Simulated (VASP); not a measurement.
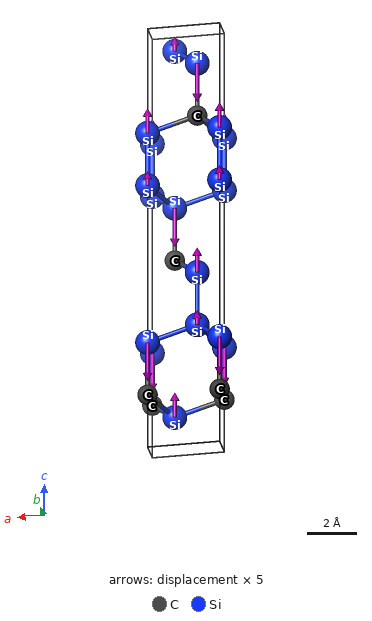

A relaxation of crystalline Si3C (a generated structure, set up in R3m). The starting structure is drawn; purple arrows show the displacements (the part carried along by the change of the cell is left out), 5 times their true length.

Style: ball-and-stick. Shown: the conventional cell (3 times the calculation's cell), from a free direction. Lengths and directions refer to the drawn axes.

The run lets cell and atoms move.

Method: Kohn-Sham DFT of a periodic cell, PBEsol, VASP PAW PBE potentials, recommended in VASP.

The input:
```
ALGO = Normal
EDIFF = 1E-7
EDIFFG = -0.005
ENCUT = 200
GGA = PS
IBRION = 2
ISIF = 3
ISMEAR = 0
LASPH = True
LCHARG = False
LREAL = False
LWAVE = False
NELM = 80
NSW = 40
PREC = Accurate
SIGMA = 0.02
```

Launched with:
```bash
cat potpaw_PBE.64/C/POTCAR potpaw_PBE.64/Si/POTCAR > POTCAR
mpirun -np 1 vasp_std > vasp.out
```

### Atoms of which element are displaced furthest, and by how much?

Silicon: up to 0.32 Å, against 0.01 Å for carbon.

### Describe the change and its energy.

The atom that moves furthest relative to the cell is a Si atom (0.32 Å along −c). By element the largest moves are Si 0.32 Å, C 0.01 Å. The volume changes by −12.4 %, with a = b 3.517 → 3.258 Å (−7.4 %), c 17.232 → 17.585 Å (+2.0 %). Some distances before and after: Si–Si 3.517 → 3.051 Å, C–Si 2.154 → 1.885 Å, C–Si 2.154 → 1.951 Å, Si–Si 2.154 → 2.285 Å. Among the angles between lasting bonds that change: Si–Si–Si 109.5° → 94.5°, C–Si–Si 109.5° → 122.0°, Si–Si–Si 109.5° → 122.0°. The space group stays R3m (No. 160). Over 16 geometry steps the energy falls by 369 meV per atom. Largest force component: 2.7 eV/Å at the start, 0.0016 eV/Å at the end. The pressure goes from −5.39 to 0.01 GPa. The volume changes by over a tenth within one run on a fixed set of plane waves, so the end point should be relaxed again from the new cell.

Timing: the PBEsol cell relaxation behind this (4 atoms in its input) took 55 s of wall time on one MPI rank of Intel Xeon Platinum 8375C (Ice Lake). The host was shared with other jobs, which can slow a run.

A closer look at the VASP input:

A setting needs another look in the VASP run above. ENCUT = 200 eV lies below the default cutoff (ENMAX) of the C potential. An incomplete basis shows most in the stress, where it acts as a false pressure (Pulay stress), and so also in a relaxed cell. The usual choice for stresses is about 1.3 times the largest ENMAX.

The run was repeated with this line in the INCAR, all else as before:

```
ENCUT = 520
```

|  | first run | second run |
| --- | --- | --- |
| relaxed volume per atom (Å³) | 13.47 | 14.32 |
| relaxed length of the first cell vector (Å) | 3.258 | 3.332 |
| relaxed length of the third cell vector (Å) | 6.156 | 6.262 |

With the change the relaxed volume per atom grows by 0.85 Å³ (6.3 %). As far as this setting goes, the second run's values are the better ones. But the second run ends far from its input cell, whose plane waves it kept, so it should be relaxed again from there. The other settings and the input cell are as before, and weren't tested. The table's cell vectors are those of the input file, which needn't be the axes named or drawn above.

Both runs used VASP 6.6.1, the later one in a build with local bug fixes that don't change this comparison. The second took 208 s on one core of an Intel Xeon 6975P-C, on a shared host.
